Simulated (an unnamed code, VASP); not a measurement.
# Cross-check of MoSe2 (MoSe2 monolayer) between VASP and the unnamed code

Aim: how closely do two programs agree when they are given the same cell, functional and k mesh?

Calculated with the unnamed code; plane waves, with VASP 6.6.1 beside it; G0W0 gap at PBE.

In doubt: GW ran without a cut-off Coulomb interaction for the vacuum, so the values of those runs are not to be relied on.

**1. The starting structure**

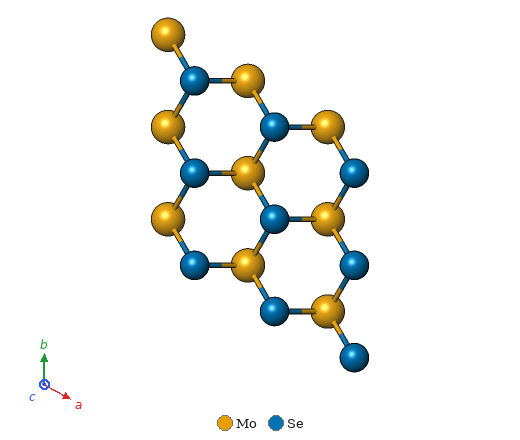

The starting structure, seen from above (molybdenum orange, selenium blue). 3×3×1 cells are drawn.

The cell holds 3 atoms: 1 Mo and 2 Se. Cell: a = 3.320 Å, b = 3.320 Å, c = 11.000 Å, α = 90.0°, β = 90.0°, γ = 120.0°. Vacuum lies along c.

**2. VASP: G0W0 gap, PBE**

Quasiparticle shifts depend on high empty states and on the cores, so they are the hardest test of two PAW sets.

Lines of VASP's logs that name or quote its potential files are left out.

File INCAR:

```
SYSTEM = MoSe2
PREC = Accurate
ENCUT = 370
ISMEAR = 0
SIGMA = 0.01
LREAL = .FALSE.
GGA = PE
NBANDS = 208
LASPH = .TRUE.
ALGO = EVGW0
NELMGW = 1
ENCUTGW = 90
NOMEGA = 48
PRECFOCK = Fast
NBANDSGW = 24
LWAVE = .FALSE.
LCHARG = .FALSE.
```

File POSCAR:

```
MoSe2
1.0
    3.3200000000      0.0000000000      0.0000000000
   -1.6600000000      2.8752043406      0.0000000000
    0.0000000000      0.0000000000     11.0000000000
Mo Se
1 2
Direct
    0.3333333333      0.6666666667      0.5000000000
    0.6666666667      0.3333333333      0.6518977110
    0.6666666667      0.3333333333      0.3481022890
```

File KPOINTS:

```
Automatic mesh
0
Gamma
9 9 1
0 0 0
```

PAW data sets: Mo_sv_GW and Se_GW (PBE family, release 64).

Run with:

```sh
$ mpirun -np 8 vasp_std
```

Numbers of over 12 decimals in the logs are rounded to 6 here.

Log:

```text
[banner, memory and clock lines left out]
running    8 mpi-ranks, on    1 nodes
 distrk:  each k-point on    8 cores,    1 groups
 distr:  one band on    1 cores,    8 groups

 POSCAR found type information on POSCAR MoSe
 POSCAR found :  2 types and       3 ions
|                                                                             |
|           W    W    AA    RRRRR   N    N  II  N    N   GGGG   !!!           |
|           W    W   A  A   R    R  NN   N  II  NN   N  G    G  !!!           |
|           W    W  A    A  R    R  N N  N  II  N N  N  G       !!!           |
|           W WW W  AAAAAA  RRRRR   N  N N  II  N  N N  G  GGG   !            |
|           WW  WW  A    A  R   R   N   NN  II  N   NN  G    G                |
|           W    W  A    A  R    R  N    N  II  N    N   GGGG   !!!           |
|                                                                             |
|     For optimal performance we recommend to set                             |
|       NCORE = 2 up to number-of-cores-per-socket                            |
|     NCORE specifies how many cores store one orbital (NPAR=cpu/NCORE).      |
|     This setting can greatly improve the performance of VASP for DFT.       |
|     The default, NCORE=1 might be grossly inefficient on modern             |
|     multi-core architectures or massively parallel machines. Do your [...]  |
|     Unfortunately you need to use the default for GW and RPA                |
|     calculations (for HF NCORE is supported but not extensively tested      |
|     yet).                                                                   |
|                                                                             |

|                                                                             |
|           W    W    AA    RRRRR   N    N  II  N    N   GGGG   !!!           |
|           W    W   A  A   R    R  NN   N  II  NN   N  G    G  !!!           |
|           W    W  A    A  R    R  N N  N  II  N N  N  G       !!!           |
|           W WW W  AAAAAA  RRRRR   N  N N  II  N  N N  G  GGG   !            |
|           WW  WW  A    A  R   R   N   NN  II  N   NN  G    G                |
|           W    W  A    A  R    R  N    N  II  N    N   GGGG   !!!           |
|                                                                             |
|     The default for ENCUTGWSOFT is different in this version of VASP.       |
|     please manually set ENCUTGWSOFT =90 in the INCAR file.                  |
|                                                                             |

 LDA part: xc-table for (Slater+PW92), standard interpolation
 found WAVECAR, reading the header
 POSCAR, INCAR and KPOINTS ok, starting setup
 FFT: planning ... GRIDC
 FFT: planning ... GRID_SOFT
 FFT: planning ... GRID
 reading WAVECAR
 the WAVECAR file was read successfully
 initial charge from wavefunction

 The Fermi energy was updated, please check that it is located mid-gap
 values below the HOMO (VB) or above the LUMO (CB) will cause erroneous energies
 E-fermi :   1.9483

 calculate exact exchange contribution
 the WAVEDER file was read successfully
|                                                                             |
|           W    W    AA    RRRRR   N    N  II  N    N   GGGG   !!!           |
|           W    W   A  A   R    R  NN   N  II  NN   N  G    G  !!!           |
|           W    W  A    A  R    R  N N  N  II  N N  N  G       !!!           |
|           W WW W  AAAAAA  RRRRR   N  N N  II  N  N N  G  GGG   !            |
|           WW  WW  A    A  R   R   N   NN  II  N   NN  G    G                |
|           W    W  A    A  R    R  N    N  II  N    N   GGGG   !!!           |
|                                                                             |
|     Automatic setting of frequency mesh for GW failed. Frequency mesh       |
|     properly not suitable for determining QP energies. Consider             |
|     increasing number of kpoints.                                           |
|                                                                             |

energies w=
    0.000    0.000    0.889    0.000    1.775    0.000    2.655    0.000
    3.524    0.000    4.381    0.000    5.225    0.000    6.054    0.000
    6.868    0.000    7.667    0.000    8.452    0.000    9.224    0.000
    9.985    0.000   10.736    0.000   11.481    0.000   12.220    0.000
   12.958    0.000   13.696    0.000   14.438    0.000   15.187    0.000
   15.947    0.000   16.721    0.000   17.514    0.000   18.331    0.000
   19.176    0.000   20.056    0.000   20.977    0.000   21.948    0.000
   22.978    0.000   24.079    0.000   25.263    0.000   26.547    0.000
   27.950    0.000   29.499    0.000   31.223    0.000   33.162    0.000
   35.369    0.000   37.912    0.000   40.884    0.000   44.412    0.000
   48.679    0.000   53.952    0.000   60.641    0.000   69.406    0.000
   81.386    0.000   98.717    0.000  125.950    0.000  174.785    0.000
 responsefunction array rank=     216
 LDA part: xc-table for (Slater+PW92), standard interpolation

 allocating   6 responsefunctions rank=   216
 shmem allocating  48 responsefunctions rank=   216
 response function shared by NCSHMEM nodes    1
 Doing            6  frequencies on each core in blocks of           48
NQ=   1    0.0000    0.0000    0.0000,
|.........|.........|.........|.........|.........|.........|.........|.........
 performed        530000 updates of chi_q(r,r)
 total number of BLAS operations        196.17 Gflops
NQ=   2    0.1111    0.0000    0.0000,
|.........|.........|.........|.........|.........|.........|.........|.........
 performed       1479000 updates of chi_q(r,r)
 total number of BLAS operations        547.41 Gflops
NQ=   3    0.2222    0.0000    0.0000,
|.........|.........|.........|.........|.........|.........|.........|.........
 performed       2428000 updates of chi_q(r,r)
 total number of BLAS operations        892.14 Gflops
NQ=   4    0.3333    0.0000    0.0000,
|.........|.........|.........|.........|.........|.........|.........|.........
 performed       3377000 updates of chi_q(r,r)
 total number of BLAS operations       1208.36 Gflops
NQ=   5    0.4444    0.0000    0.0000,
|.........|.........|.........|.........|.........|.........|.........|.........
 performed       4326000 updates of chi_q(r,r)
 total number of BLAS operations       1488.47 Gflops
NQ=   6    0.1111    0.1111    0.0000,
|.........|.........|.........|.........|.........|.........|.........|.........
 performed       5365000 updates of chi_q(r,r)
 total number of BLAS operations       1844.86 Gflops
NQ=   7    0.2222    0.1111    0.0000,
|.........|.........|.........|.........|.........|.........|.........|.........
 performed       6584000 updates of chi_q(r,r)
 total number of BLAS operations       2254.81 Gflops
NQ=   8    0.3333    0.1111    0.0000,
|.........|.........|.........|.........|.........|.........|.........|.........
 performed       7803000 updates of chi_q(r,r)
 total number of BLAS operations       2641.12 Gflops
NQ=   9    0.4444    0.1111    0.0000,
|.........|.........|.........|.........|.........|.........|.........|.........
 performed       8842000 updates of chi_q(r,r)
 total number of BLAS operations       2973.81 Gflops
NQ=  10    0.2222    0.2222    0.0000,
|.........|.........|.........|.........|.........|.........|.........|.........
 performed       9881000 updates of chi_q(r,r)
 total number of BLAS operations       3323.34 Gflops
NQ=  11    0.3333    0.2222    0.0000,
|.........|.........|.........|.........|.........|.........|.........|.........
 performed      11100000 updates of chi_q(r,r)
 total number of BLAS operations       3725.34 Gflops
NQ=  12    0.3333    0.3333    0.0000,
|.........|.........|.........|.........|.........|.........|.........|.........
 performed      11740000 updates of chi_q(r,r)
 total number of BLAS operations       3938.51 Gflops
 resolving degeneracies of screened two electron integrals

 calculate QP shifts <psi_nk| G(iteration)W_0 |psi_nk>: iteration 1
 entering main loop
```

From OUTCAR (step 2):

```text
ion  position               nearest neighbor table
   1  0.333  0.667  0.500-   2 2.54   3 2.54   2 2.54   3 2.54   2 2.54   3 2.54
   2  0.667  0.333  0.652-   1 2.54   1 2.54   1 2.54
   3  0.667  0.333  0.348-   1 2.54   1 2.54   1 2.54

  LATTYP: Found a hexagonal cell.
 ALAT       =     3.3200000000
 C/A-ratio  =     3.3132530120

 Subroutine GETGRP returns: Found 12 space group operations
 (whereof 12 operations were pure point group operations)

The static configuration has the point symmetry D_3h.

 Found     12 irreducible k-points:

   k-points           NKPTS =     12   k-points in BZ     NKDIM =     81   number of bands    NBANDS=    208

   dimension x,y,z NGX =    24 NGY =   24 NGZ =   70
   dimension x,y,z NGXF=    48 NGYF=   48 NGZF=  140

   ENCUT  =  370.0 eV  27.19 Ry    5.21 a.u.   5.21  5.21 17.25*2*pi/ulx,y,z

   NELECT =      26.0000    total number of electrons

  energy-cutoff  :      370.00
  volume of cell :      105.00
      direct lattice vectors                 reciprocal lattice vectors
     3.320000000  0.000000000  0.000000000     0.301204819  0.173900683  0.000000000
    -1.660000000  2.875204341  0.000000000     0.000000000  0.347801367  0.000000000
     0.000000000  0.000000000 11.000000000     0.000000000  0.000000000  0.090909091

 k-points in reciprocal lattice and weights: Automatic mesh
   0.00000000  0.00000000  0.00000000       0.012
   0.11111111  0.00000000  0.00000000       0.074
   0.22222222  0.00000000  0.00000000       0.074
   0.33333333  0.00000000  0.00000000       0.074
   0.44444444  0.00000000  0.00000000       0.074
   0.11111111  0.11111111  0.00000000       0.074
   0.22222222  0.11111111  0.00000000       0.148
   0.33333333  0.11111111  0.00000000       0.148
   0.44444444  0.11111111  0.00000000       0.074
   0.22222222  0.22222222  0.00000000       0.074
   0.33333333  0.22222222  0.00000000       0.148
   0.33333333  0.33333333  0.00000000       0.025

 E-fermi :   1.9483

 QP shifts <psi_nk| G(iteration)W_0 |psi_nk>: iteration 1
 for sc-GW calculations column KS-energies equals QP-energies in previous step
 and V_xc(KS)=  KS-energies - (<T + V_ion + V_H > + <T+V_H+V_ion>^1  + <V_x>^1)
 k-point   1 :       0.0000    0.0000    0.0000
  band No.  KS-energies  QP-energies   sigma(KS)   V_xc(KS)     V^pw_x(r,r')   Z            occupation Imag(sigma)
    ...
     10      -0.5930      -1.2428     -12.0646     -11.2128     -14.1157       0.7628       2.0000       0.3566
     11       0.0732      -0.0003     -15.7670     -15.6690     -16.9006       0.7510       2.0000       0.2357
     12       0.0732      -0.0003     -15.7670     -15.6690     -16.9006       0.7510       2.0000       0.2357
     13       0.9596       0.8802     -14.9728     -14.8665     -15.7614       0.7470       2.0000       0.2031
     14       4.0472       4.7037     -13.6839     -14.5497     -10.1705       0.7582       0.0000      -0.3200
     15       4.0472       4.7037     -13.6839     -14.5497     -10.1705       0.7582       0.0000      -0.3200
     16       4.2813       4.9238     -13.7165     -14.5671     -10.0605       0.7553       0.0000      -0.3865
     17       4.2813       4.9238     -13.7165     -14.5671     -10.0605       0.7553       0.0000      -0.3865
    ...

 k-point   2 :       0.1111    0.0000    0.0000
  band No.  KS-energies  QP-energies   sigma(KS)   V_xc(KS)     V^pw_x(r,r')   Z            occupation Imag(sigma)
    ...
     10      -0.7356      -0.8937     -15.2960     -15.0833     -17.1827       0.7435       2.0000       0.3614
     11      -0.1864      -0.2980     -15.5572     -15.4083     -16.8554       0.7497       2.0000       0.2592
     12       0.2631      -0.0970     -13.7275     -13.2548     -15.1311       0.7618       2.0000       0.2495
     13       0.8986       0.8384     -15.1810     -15.1002     -15.9940       0.7454       2.0000       0.2062
     14       3.6371       4.2372     -13.1183     -13.9098      -9.6466       0.7581       0.0000      -0.3270
     15       3.6537       4.3497     -13.8771     -14.7943     -10.3654       0.7588       0.0000      -0.2948
     16       4.0415       4.6765     -13.8061     -14.6483     -10.2367       0.7540       0.0000      -0.3612
     17       4.2857       4.9865     -13.9543     -14.8815     -10.2686       0.7558       0.0000      -0.3496
    ...

 k-point   3 :       0.2222    0.0000    0.0000
  band No.  KS-energies  QP-energies   sigma(KS)   V_xc(KS)     V^pw_x(r,r')   Z            occupation Imag(sigma)
    ...
     10      -0.7224      -0.9021     -15.2287     -14.9883     -16.8687       0.7476       2.0000       0.3101
     11      -0.3070      -0.4918     -15.0587     -14.8118     -16.7373       0.7483       2.0000       0.3150
     12       0.0122      -0.5119     -12.6667     -11.9789     -14.3920       0.7620       2.0000       0.2898
     13       0.5608       0.5164     -15.3651     -15.3054     -16.3331       0.7443       2.0000       0.2328
     14       3.0597       3.6741     -13.5045     -14.3187     -10.0711       0.7546       0.0000      -0.2974
     15       3.5597       4.2114     -14.2650     -15.1337     -10.8135       0.7501       0.0000      -0.3208
     16       3.6205       4.3701     -14.1984     -15.1855     -10.5246       0.7593       0.0000      -0.3046
     17       4.7306       5.5052     -14.3737     -15.4027     -10.3778       0.7528       0.0000      -0.4094
    ...

 k-point   4 :       0.3333    0.0000    0.0000
  band No.  KS-energies  QP-energies   sigma(KS)   V_xc(KS)     V^pw_x(r,r')   Z            occupation Imag(sigma)
    ...
     10      -1.2082      -1.4394     -15.0060     -14.6960     -16.9600       0.7457       2.0000       0.3613
     11      -0.4217      -0.9188     -13.1234     -12.4653     -15.0800       0.7552       2.0000       0.3376
     12       0.1957      -0.0608     -14.4441     -14.1042     -15.9375       0.7547       2.0000       0.2683
     13       0.2468       0.1439     -14.9066     -14.7689     -15.9866       0.7475       2.0000       0.2557
     14       3.1427       3.8448     -14.6267     -15.5690     -10.9576       0.7451       0.0000      -0.3240
     15       3.1987       3.9373     -15.3370     -16.3314     -11.8280       0.7428       0.0000      -0.3050
     16       4.1967       4.9407     -13.9217     -14.8992      -9.9672       0.7611       0.0000      -0.3534
     17       5.0542       5.8745     -14.5926     -15.6837     -10.3861       0.7518       0.0000      -0.4541
    ...

[... 4 further parts left out ...]
```

**Rerun on a finer frequency grid**

Before these numbers are used, one warning in the log of VASP's run of step 2 needs an answer:

```text
 -----------------------------------------------------------------------------
|                                                                             |
|           W    W    AA    RRRRR   N    N  II  N    N   GGGG   !!!           |
|           W    W   A  A   R    R  NN   N  II  NN   N  G    G  !!!           |
|           W    W  A    A  R    R  N N  N  II  N N  N  G       !!!           |
|           W WW W  AAAAAA  RRRRR   N  N N  II  N  N N  G  GGG   !            |
|           WW  WW  A    A  R   R   N   NN  II  N   NN  G    G                |
|           W    W  A    A  R    R  N    N  II  N    N   GGGG   !!!           |
|                                                                             |
|     Automatic setting of frequency mesh for GW failed. Frequency mesh       |
|     properly not suitable for determining QP energies. Consider             |
|     increasing number of kpoints.                                           |
|                                                                             |
 -----------------------------------------------------------------------------
```

With NOMEGA = 48 and the range left to VASP, the grid reaches 175 eV, and near 10 eV its points lie 0.75 eV apart. Its first step, 0.89 eV, is too large beside a starting gap of 1.45 eV. The warning suggests more k points, but the grid itself can be refined on the same mesh. Unless CSHIFT is set, fewer frequencies also mean a wider broadening of the response, and a wide broadening shifts the quasiparticle levels.

The rerun takes more frequencies, sets the end of the grid's dense part (OMEGAMAX), and fixes CSHIFT so that grid and broadening can be tested one at a time. After a fresh ground state and empty bands, the GW step runs with these changes:

```diff
-NOMEGA = 48
+NOMEGA = 384
+MAXMEM = 1400
+OMEGAMAX = 30
+CSHIFT = 0.2
```

MAXMEM only caps each rank's memory. One finer run alone wouldn't show convergence, so it is part of a series:

| run | NOMEGA | OMEGAMAX (eV) | CSHIFT (eV) | spacing near 10 eV (eV) | grid warning | gap (eV) |
| --- | --- | --- | --- | --- | --- | --- |
| first run | 48 | default | default | 0.75 | yes | 2.113 |
| the same again | 48 | default | default | 0.75 | yes | 2.113 |
| test | 192 | 30 | 0.4 | 0.29 | no | 1.982 |
| test | 192 | 30 | 0.2 | 0.29 | no | 1.977 |
| rerun | 384 | 30 | 0.2 | 0.15 | no | 1.976 |

Doubling the grid from 192 to 384 points moves the gap by 1 meV, and the warning is gone. Halving the broadening from 0.4 to 0.2 eV moves it by 5 meV. The rerun is thus converged in the frequency integration to about 0.02 eV. The first run was on 8 MPI ranks of AMD EPYC 9R45 (Zen 5), shared host. The new runs used another build of VASP 6.6.1, on 8 MPI ranks of AMD EPYC (Zen 4) in a virtual machine, shared host.

The quasiparticle gap on this mesh is 1.98 eV, not 2.11 eV: the first grid put it 0.14 eV (7 %) too high. Any other number that rests on VASP's first quasiparticle levels is still that of the coarse grid. The reruns keep the bands, response cutoff and k mesh of the first, so they say nothing about convergence in those.

[end of part 1 of 2]

[Lines on the potential files, build, host, timing and source positions are cut from VASP's logs without a mark.]

[Logs are printed without paths, hosts, clocks, repeated set-up lines and the standing remarks that a program may print on its own settings, such as how far it seeks lower states.]

[Hosts, paths, dates, database ids (printed as entryN), source tags and the programs' standing remarks are cut or masked in the printed files.]
